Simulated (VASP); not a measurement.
# Workfunction calculation, with input and output: GeSe (part 1 of 4)

The run: workfunction calculation of GeSe (slab, 24 atoms in the cell). Method and program: Kohn-Sham DFT of a periodic cell, PBEsol, VASP PAW PBE potentials, recommended, no spin polarisation (VASP 6.6.1).

The structure derives from an entry of the Crystallography Open Database.

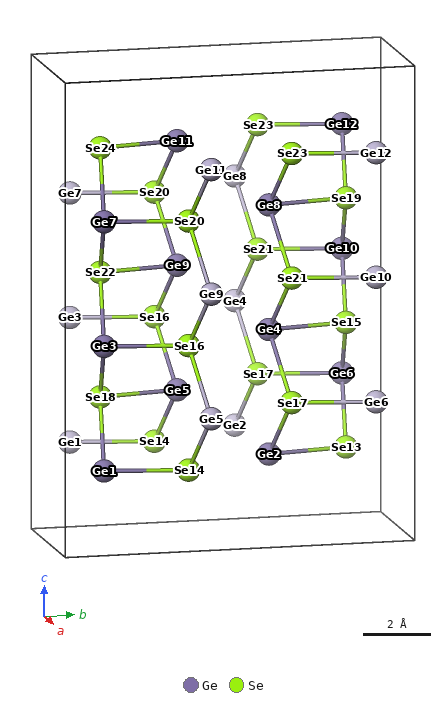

*The structure as given in the input (ball-and-stick view of the cell of the calculation, seen slightly off an axis; neighbours outside the cell are drawn fainter; atoms are numbered from 1 in the order of the input). An atom can appear more than once, as a periodic image.*

Near neighbours in the periodic cell (some may lie outside the picture): Ge has 2 Se at 2.54 to 2.58 Å; Ge has 3 Se at 2.54 to 2.58 Å; Se has 2 Ge at 2.54 to 2.58 Å; Se has 3 Ge at 2.54 to 2.58 Å.

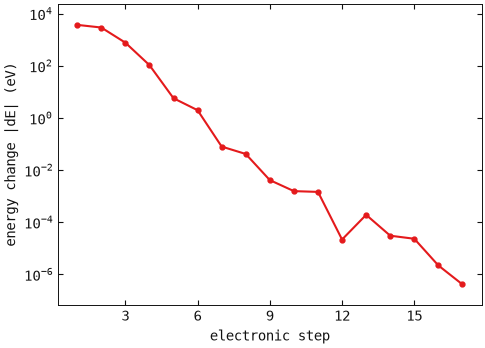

*Convergence of the self-consistent field: energy change |dE| against the electronic step.*

It takes 17 electronic steps.

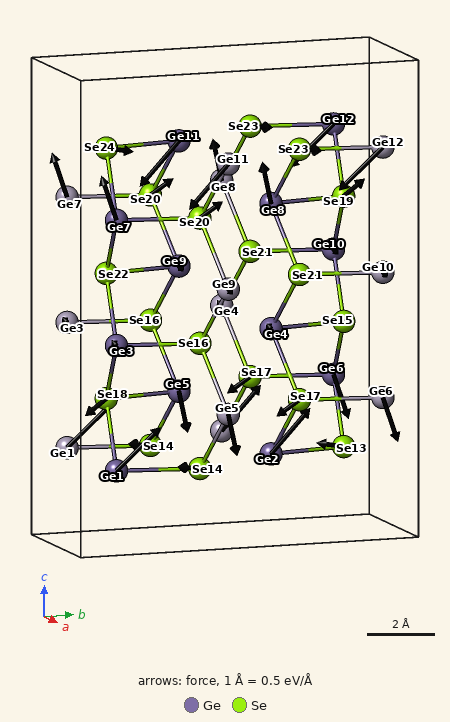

*Forces on the atoms as black arrows (ball-and-stick view of the cell of the calculation, seen slightly off an axis; neighbours outside the cell are drawn fainter; atoms are numbered from 1 in the order of the input).*

The largest act on Ge1, Ge2, Ge11, Ge12 (0.93 eV/Å); Ge5, Ge6, Ge7, Ge8 (0.71 eV/Å); Se17, Se18, Se19, Se20 (0.43 eV/Å); Se13, Se14, Se23, Se24 (0.42 eV/Å). The geometry is not a stationary point of this energy.

The input that produced these results follows, with the program's output.

INCAR:
```
SYSTEM = GeSe
ALGO = Normal
DIPOL = 0.5 0.5 0.500
EDIFF = 1E-6
ENCUT = 520
GGA = PS
IDIPOL = 3
ISIF = 2
ISMEAR = 0
KPAR = 4
LASPH = .TRUE.
LCHARG = .TRUE.
LDIPOL = .TRUE.
LREAL = .FALSE.
LVACPOTAV = .TRUE.
LVHAR = .TRUE.
LWAVE = .FALSE.
NELM = 100
PREC = Accurate
SIGMA = 0.05
```

KPOINTS:
```
k-points
0
G
  6 2 1
  0 0 0
```

POSCAR:
```
GeSe
1.0
    4.3800000000      0.0000000000      0.0000000000
    0.0000000000     10.7900000000      0.0000000000
    0.0000000000      0.0000000000     14.5499999994
Ge Se
12 12
Direct
    0.8940000000      0.1210000000      0.1718213058
    0.6060000000      0.6210000000      0.1718213058
    0.8940000000      0.1210000000      0.4343642612
    0.6060000000      0.6210000000      0.4343642612
    0.3940000000      0.3790000000      0.3030927835
    0.1060000000      0.8790000000      0.3030927835
    0.8940000000      0.1210000000      0.6969072165
    0.6060000000      0.6210000000      0.6969072165
    0.3940000000      0.3790000000      0.5656357388
    0.1060000000      0.8790000000      0.5656357388
    0.3940000000      0.3790000000      0.8281786942
    0.1060000000      0.8790000000      0.8281786942
    0.4970000000      0.8520000000      0.1718213058
    0.0030000000      0.3520000000      0.1718213058
    0.4970000000      0.8520000000      0.4343642612
    0.0030000000      0.3520000000      0.4343642612
    0.9970000000      0.6480000000      0.3030927835
    0.5030000000      0.1480000000      0.3030927835
    0.4970000000      0.8520000000      0.6969072165
    0.0030000000      0.3520000000      0.6969072165
    0.9970000000      0.6480000000      0.5656357388
    0.5030000000      0.1480000000      0.5656357388
    0.9970000000      0.6480000000      0.8281786942
    0.5030000000      0.1480000000      0.8281786942
```

Launched with:
```bash
cat potpaw_PBE.64/Ge_d/POTCAR potpaw_PBE.64/Se/POTCAR > POTCAR
mpirun -np 8 vasp_std > vasp.out
```

OSZICAR:
```
N       E                     dE             d eps       ncg     rms          rms(c)
DAV:   1     0.368491309333E+04    0.36849E+04   -0.96797E+04  3160   0.323E+03
DAV:   2     0.767825101020E+03   -0.29171E+04   -0.27780E+04  2304   0.106E+03
DAV:   3     0.217087110793E+01   -0.76565E+03   -0.72809E+03  2536   0.266E+02
DAV:   4    -0.103151602772E+03   -0.10532E+03   -0.10106E+03  2736   0.103E+02
DAV:   5    -0.108792390617E+03   -0.56408E+01   -0.55619E+01  2632   0.249E+01    0.120E+01
DAV:   6    -0.106832289673E+03    0.19601E+01   -0.50580E+00  2984   0.912E+00    0.707E+00
DAV:   7    -0.106753434810E+03    0.78855E-01   -0.25946E+00  2776   0.485E+00    0.201E+00
DAV:   8    -0.106712404629E+03    0.41030E-01   -0.52366E-01  2896   0.527E+00    0.778E-01
DAV:   9    -0.106708327399E+03    0.40772E-02   -0.95674E-02  2848   0.137E+00    0.282E-01
DAV:  10    -0.106709867458E+03   -0.15401E-02   -0.88865E-03  2976   0.412E-01    0.162E-01
DAV:  11    -0.106711305561E+03   -0.14381E-02   -0.27723E-03  2920   0.136E-01    0.642E-02
DAV:  12    -0.106711326958E+03   -0.21397E-04   -0.48644E-04  2752   0.854E-02    0.285E-02
DAV:  13    -0.106711516375E+03   -0.18942E-03   -0.20352E-04  2488   0.349E-02    0.130E-02
DAV:  14    -0.106711546383E+03   -0.30008E-04   -0.29731E-05  2304   0.162E-02    0.643E-03
DAV:  15    -0.106711569279E+03   -0.22897E-04   -0.23425E-05  1944   0.985E-03    0.345E-03
DAV:  16    -0.106711571442E+03   -0.21629E-05   -0.28187E-06  1904   0.473E-03    0.130E-03
DAV:  17    -0.106711571847E+03   -0.40521E-06   -0.56739E-07  1616   0.254E-03
   1 F= -.10671157E+03 E0= -.10671157E+03  d E =-.627865E-15
```

Parts of OUTCAR:
```
SYSTEM = GeSe
   EDIFF = 1E-6
   ENCUT = 520
   GGA = PS
   ISIF = 2
   ISMEAR = 0
   LASPH = .TRUE.
   LREAL = .FALSE.
   NELM = 100
   PREC = Accurate

 ion  position               nearest neighbor table
   1  0.894  0.121  0.172-  14 2.54  18 2.58
   2  0.606  0.621  0.172-  13 2.54  17 2.58
   3  0.894  0.121  0.434-  16 2.54  22 2.58  18 2.58
   4  0.606  0.621  0.434-  15 2.54  21 2.58  17 2.58
   5  0.394  0.379  0.303-  18 2.54  14 2.58  16 2.58
   6  0.106  0.879  0.303-  17 2.54  13 2.58  15 2.58
   7  0.894  0.121  0.697-  20 2.54  24 2.58  22 2.58
   8  0.606  0.621  0.697-  19 2.54  23 2.58  21 2.58
   9  0.394  0.379  0.566-  22 2.54  16 2.58  20 2.58
  10  0.106  0.879  0.566-  21 2.54  15 2.58  19 2.58
  11  0.394  0.379  0.828-  24 2.54  20 2.58
  12  0.106  0.879  0.828-  23 2.54  19 2.58
  13  0.497  0.852  0.172-   2 2.54   6 2.58
  14  0.003  0.352  0.172-   1 2.54   5 2.58
  15  0.497  0.852  0.434-   4 2.54  10 2.58   6 2.58
  16  0.003  0.352  0.434-   3 2.54   9 2.58   5 2.58
  17  0.997  0.648  0.303-   6 2.54   2 2.58   4 2.58
  18  0.503  0.148  0.303-   5 2.54   1 2.58   3 2.58
  19  0.497  0.852  0.697-   8 2.54  12 2.58  10 2.58
  20  0.003  0.352  0.697-   7 2.54  11 2.58   9 2.58
  21  0.997  0.648  0.566-  10 2.54   4 2.58   8 2.58
  22  0.503  0.148  0.566-   9 2.54   3 2.58   7 2.58
  23  0.997  0.648  0.828-  12 2.54   8 2.58
  24  0.503  0.148  0.828-  11 2.54   7 2.58

  LATTYP: Found a simple orthorhombic cell.
 ALAT       =     4.3800000000
 B/A-ratio  =     2.4634703196
 C/A-ratio  =     3.3219178081

  Lattice vectors:

 A1 = (   4.3800000000,   0.0000000000,   0.0000000000)
 A2 = (   0.0000000000,  10.7900000000,   0.0000000000)
 A3 = (   0.0000000000,   0.0000000000,  14.5499999994)

Analysis of symmetry for initial positions (statically):
=====================================================================
 Subroutine PRICEL returns:
 Original cell was already a primitive cell.

 Routine SETGRP: Setting up the symmetry group for a
 simple orthorhombic supercell.

 Subroutine GETGRP returns: Found  4 space group operations
 (whereof  2 operations were pure point group operations)
 out of a pool of  8 trial point group operations.

The static configuration has the point symmetry S_2 .
 The point group associated with its full space group is C_2h.

Analysis of symmetry for dynamics (positions and initial velocities):
=====================================================================
 Subroutine PRICEL returns:
 Original cell was already a primitive cell.

 Routine SETGRP: Setting up the symmetry group for a
 simple orthorhombic supercell.

 Subroutine GETGRP returns: Found  4 space group operations
 (whereof  2 operations were pure point group operations)
 out of a pool of  8 trial point group operations.

The dynamic configuration has the point symmetry S_2 .
 The point group associated with its full space group is C_2h.

 Subroutine INISYM returns: Found  4 space group operations
 (whereof  2 operations are pure point group operations),
 and found     1 'primitive' translations

----------------------------------------------------------------------------------------

                                     Primitive cell

  volume of cell :     687.6359

  direct lattice vectors                    reciprocal lattice vectors
     4.380000000  0.000000000  0.000000000     0.228310502  0.000000000  0.000000000
     0.000000000 10.790000000  0.000000000     0.000000000  0.092678406  0.000000000
     0.000000000  0.000000000 14.549999999     0.000000000  0.000000000  0.068728522

  length of vectors
     4.380000000 10.790000000 14.549999999     0.228310502  0.092678406  0.068728522

  position of ions in fractional coordinates (direct lattice)
     0.894000000  0.121000000  0.171821306
     0.606000000  0.621000000  0.171821306
     0.894000000  0.121000000  0.434364261
     0.606000000  0.621000000  0.434364261
     0.394000000  0.379000000  0.303092783
     0.106000000  0.879000000  0.303092783
     0.894000000  0.121000000  0.696907217
     0.606000000  0.621000000  0.696907217
     0.394000000  0.379000000  0.565635739
     0.106000000  0.879000000  0.565635739
     0.394000000  0.379000000  0.828178694
     0.106000000  0.879000000  0.828178694
     0.497000000  0.852000000  0.171821306
     0.003000000  0.352000000  0.171821306
     0.497000000  0.852000000  0.434364261
     0.003000000  0.352000000  0.434364261
     0.997000000  0.648000000  0.303092783
     0.503000000  0.148000000  0.303092783
     0.497000000  0.852000000  0.696907217
     0.003000000  0.352000000  0.696907217
     0.997000000  0.648000000  0.565635739
     0.503000000  0.148000000  0.565635739
     0.997000000  0.648000000  0.828178694
     0.503000000  0.148000000  0.828178694

  ion indices of the primitive-cell ions
   primitive index   ion index
                 1           1
                 2           2
                 3           3
                 4           4
                 5           5
                 6           6
                 7           7
                 8           8
                 9           9
                10          10
                11          11
                12          12
                13          13
                14          14
                15          15
                16          16
                17          17
                18          18
                19          19
                20          20
                21          21
                22          22
                23          23
                24          24

----------------------------------------------------------------------------------------

 KPOINTS: k-points

Automatic generation of k-mesh.
 Grid dimensions read from file:
 generate k-points for:    6    2    1

 Generating k-lattice:

  Cartesian coordinates                     Fractional coordinates (reciprocal lattice)
     0.038051750  0.000000000  0.000000000     0.166666667  0.000000000  0.000000000
     0.000000000  0.046339203  0.000000000     0.000000000  0.500000000  0.000000000
     0.000000000  0.000000000  0.068728522     0.000000000  0.000000000  1.000000000

  Length of vectors
     0.038051750  0.046339203  0.068728522

  Shift w.r.t. Gamma in fractional coordinates (k-lattice)
     0.000000000  0.000000000  0.000000000

 Subroutine IBZKPT returns following result:
 ===========================================

 Found      8 irreducible k-points:

 Following reciprocal coordinates:
            Coordinates               Weight
  0.000000  0.000000  0.000000      1.000000
  0.166667  0.000000  0.000000      2.000000
  0.333333  0.000000  0.000000      2.000000
  0.500000  0.000000  0.000000      1.000000
  0.000000  0.500000  0.000000      1.000000
  0.166667  0.500000  0.000000      2.000000
  0.333333  0.500000  0.000000      2.000000
  0.500000  0.500000  0.000000      1.000000
   k-points           NKPTS =      8   k-points in BZ     NKDIM =      8   number of bands    NBANDS=    144
   number of dos      NEDOS =    301   number of ions     NIONS =     24
   total plane-waves  NPLWV = 311040
   dimension x,y,z NGX =    36 NGY =   80 NGZ =  108
   dimension x,y,z NGXF=    72 NGYF=  160 NGZF=  216
   ions per type =              12  12
   NGX,Y,Z   is equivalent  to a cutoff of  13.66, 12.33, 12.34 a.u.
   NGXF,Y,Z  is equivalent  to a cutoff of  27.33, 24.65, 24.68 a.u.
 SYSTEM =  GeSe
   PREC   = accura    normal or accurate (medium, high low for compatibility)
   ISTART =      0    job   : 0-new  1-cont  2-samecut
   ICHARG =      2    charge: 1-file 2-atom 10-const
   ISPIN  =      1    spin polarized calculation?
   LNONCOLLINEAR =      F non collinear calculations
   LSORBIT =      F    spin-orbit coupling
   LASPH  =      T    aspherical Exc in radial PAW
   ENCUT  =  520.0 eV  38.22 Ry    6.18 a.u.   8.14 20.06 27.05*2*pi/ulx,y,z
   NELM   =    100;   NELMIN=  2; NELMDL= -5     # of ELM steps
   EDIFF  = 0.1E-05   stopping-criterion for ELM
   LREAL  =      F    real-space projection
   EDIFFG = 0.1E-04   stopping-criterion for IOM
   NSW    =      0    number of steps for IOM
   IBRION =     -1    ionic relax: 0-MD 1-quasi-New 2-CG
   NFREE  =      0    steps in history (QN), initial steepest desc. (CG)
   ISIF   =      2    stress and relaxation
   ISYM   =      2    0-nonsym 1-usesym 2-fastsym
   POTIM  = 0.5000    time-step for ionic-motion
   TEBEG  =    0.0;   TEEND  =   0.0 temperature during run
   PSTRESS=    0.0 pullay stress
   NELECT =     240.0000    total number of electrons
   NUPDOWN=      -1.0000    fix difference up-down
   EMIN   =  10.00;   EMAX   =-10.00  energy-range for DOS
   EFERMI =   0.00;   METHOD = LEGACY
   ISMEAR =     0;   SIGMA  =   0.05  broadening in eV -4-tet -1-fermi 0-gaus
   EFERMI_NEDOS =   21; number of points for ismear=-14 and -15
   IALGO  =     38    algorithm
   IMIX   =      4    mixing-type and parameters
     AMIX     =   0.40;   BMIX     =  1.00
     AMIX_MAG =   1.60;   BMIX_MAG =  1.00
  volume/ion in A,a.u.               =      28.65       193.35
  Fermi-wavevector in a.u.,A,eV,Ry     =   1.152637  2.178167 18.076307  1.328571
  Thomas-Fermi vector in A             =   2.289286
   LORBIT       =      0    0 simple, 1 ext, 2 COOP (PROOUT), +10 PAW based schemes
   GGA     = PS    functional components
   LHFCALC =     F    Hartree Fock is set to
   AEXX    =    0.0000 exact exchange contribution
   IVDW    =     0    specifies the selected vdW correction
   LEPSILON=     F    determine dielectric tensor
   LRPA    =     F    only Hartree local field effects (RPA)
 non-spin polarized calculation
 Gauss-broadening in eV      SIGMA  =   0.05
  energy-cutoff  :      520.00
  volume of cell :      687.64
 maximum number of plane-waves:     18580
 NGX is ok and might be reduce to    36
   NGX = 17   NGY = 41   NGZ = 55

 number of electron     240.0000019 magnetization

 dipolmoment           0.000000      0.000000      0.000000 electrons x Angstroem

 Free energy of the ion-electron system (eV)
  ---------------------------------------------------
  ext. energy  EPLUGINS =         0.00000000
  ---------------------------------------------------
  free energy    TOTEN  =      -106.71157185 eV

  energy without entropy =     -106.71157185  energy(sigma->0) =     -106.71157185

 E-fermi :   2.4546     XC(G=0):  -8.7208

 val. band max:        2.1841732906   @ k =   0.0000   0.0000   0.0000
 cond. band min:       2.8364121067   @ k =   0.0000   0.0000   0.0000
 fundamental gap:      0.6522388160
 Fermi energy:         2.4545767560

 k-point     1 :       0.0000    0.0000    0.0000
  band No.  band energies     occupation
      1     -22.5139      2.00000
      2     -22.5139      2.00000
      3     -22.5138      2.00000
      4     -22.5138      2.00000
      5     -22.4972      2.00000
      6     -22.4972      2.00000
      7     -22.4972      2.00000
      8     -22.4972      2.00000
      9     -22.4472      2.00000
     10     -22.4472      2.00000
     11     -22.4472      2.00000
     12     -22.4472      2.00000
     13     -22.3912      2.00000
     14     -22.3912      2.00000
     15     -22.3909      2.00000
     16     -22.3909      2.00000
     17     -22.3760      2.00000
     18     -22.3760      2.00000
     19     -22.3760      2.00000
     20     -22.3760      2.00000
     21     -22.1868      2.00000
     22     -22.1864      2.00000
     23     -22.1859      2.00000
     24     -22.1851      2.00000
     25     -22.1812      2.00000
     26     -22.1800      2.00000
     27     -22.1786      2.00000
     28     -22.1783      2.00000
     29     -22.1554      2.00000
     30     -22.1552      2.00000
     31     -22.1525      2.00000
     32     -22.1514      2.00000
     33     -22.1504      2.00000
     34     -22.1487      2.00000
     35     -22.1410      2.00000
     36     -22.1404      2.00000
     37     -22.1311      2.00000
     38     -22.1306      2.00000
     39     -22.1296      2.00000
     40     -22.1291      2.00000
     41     -22.0299      2.00000
     42     -22.0299      2.00000
     43     -22.0298      2.00000
     44     -22.0297      2.00000
     45     -22.0249      2.00000
     46     -22.0248      2.00000
     47     -22.0248      2.00000
     48     -22.0248      2.00000
     49     -22.0021      2.00000
     50     -22.0021      2.00000
     51     -22.0019      2.00000
     52     -22.0019      2.00000
     53     -21.9914      2.00000
     54     -21.9914      2.00000
     55     -21.9913      2.00000
     56     -21.9912      2.00000
     57     -21.9774      2.00000
     58     -21.9774      2.00000
     59     -21.9774      2.00000
     60     -21.9773      2.00000
     61     -12.0999      2.00000
     62     -11.7308      2.00000
     63     -11.5617      2.00000
     64     -11.2713      2.00000
     65     -10.7894      2.00000
     66     -10.7212      2.00000
     67     -10.6765      2.00000
     68     -10.2100      2.00000
     69      -9.8536      2.00000
     70      -9.7806      2.00000
     71      -9.6838      2.00000
     72      -9.6482      2.00000
     73      -6.4047      2.00000
     74      -6.2437      2.00000
     75      -5.9242      2.00000
     76      -5.7232      2.00000
     77      -5.6784      2.00000
     78      -5.6233      2.00000
     79      -5.2310      2.00000
     80      -4.9977      2.00000
     81      -4.4807      2.00000
     82      -4.1132      2.00000
     83      -3.6557      2.00000
     84      -3.4034      2.00000
     85      -2.9455      2.00000
     86      -2.4391      2.00000
     87      -1.6424      2.00000
     88      -1.3626      2.00000
     89      -1.3037      2.00000
     90      -1.1828      2.00000
     91      -1.0562      2.00000
     92      -1.0104      2.00000
     93      -0.8490      2.00000
     94      -0.7200      2.00000
     95      -0.6825      2.00000
     96      -0.6814      2.00000
     97      -0.5493      2.00000
     98      -0.2153      2.00000
```

(Continued in part 2 of 4.)

Run time: the VASP run behind this took 2.5 min of wall time on 8 MPI ranks of Intel Xeon 6975P-C (Granite Rapids). The host was shared, so the time is rough.

A second look at the settings:

There is a warning in the output of the VASP run above:

```
The minimum charge density times volume of the cell along the axis
of the dipole correction is larger 1E-1, which could mean that your
workfunction is not accurate as there is no field free region in
your cell. Please consider either increasing the size of your cell
along the dipole correction (vacuum dimension) or perhaps
increasing the precision of your calculation.
```

The vacuum is too thin. The density hasn't died away where the dipole correction puts its step in the potential, so the correction isn't reliable.

The run was repeated with 8 Å more vacuum around the slab, and nothing else changed.

The warning no longer appears.

|  | first run | second run |
| --- | --- | --- |
| energy per atom, σ → 0 (eV) | -4.4463 | -4.4418 |
| largest force on an atom (eV/Å) | 0.935 | 0.986 |

With the change the energy per atom rises by 0.0045 eV and the largest force rises by 0.051 eV/Å. As far as this setting goes, the second run's values are the better ones. The other settings are as before, and weren't tested. A separate warning, that VASP found no points to average the vacuum level over, does appear in the second run's output, so the level should be checked against the potential.

Both runs used VASP 6.6.1, the later one in a build with local bug fixes that don't change this comparison. The second took 46 min on one core of an Intel Xeon 6975P-C, on a shared host.
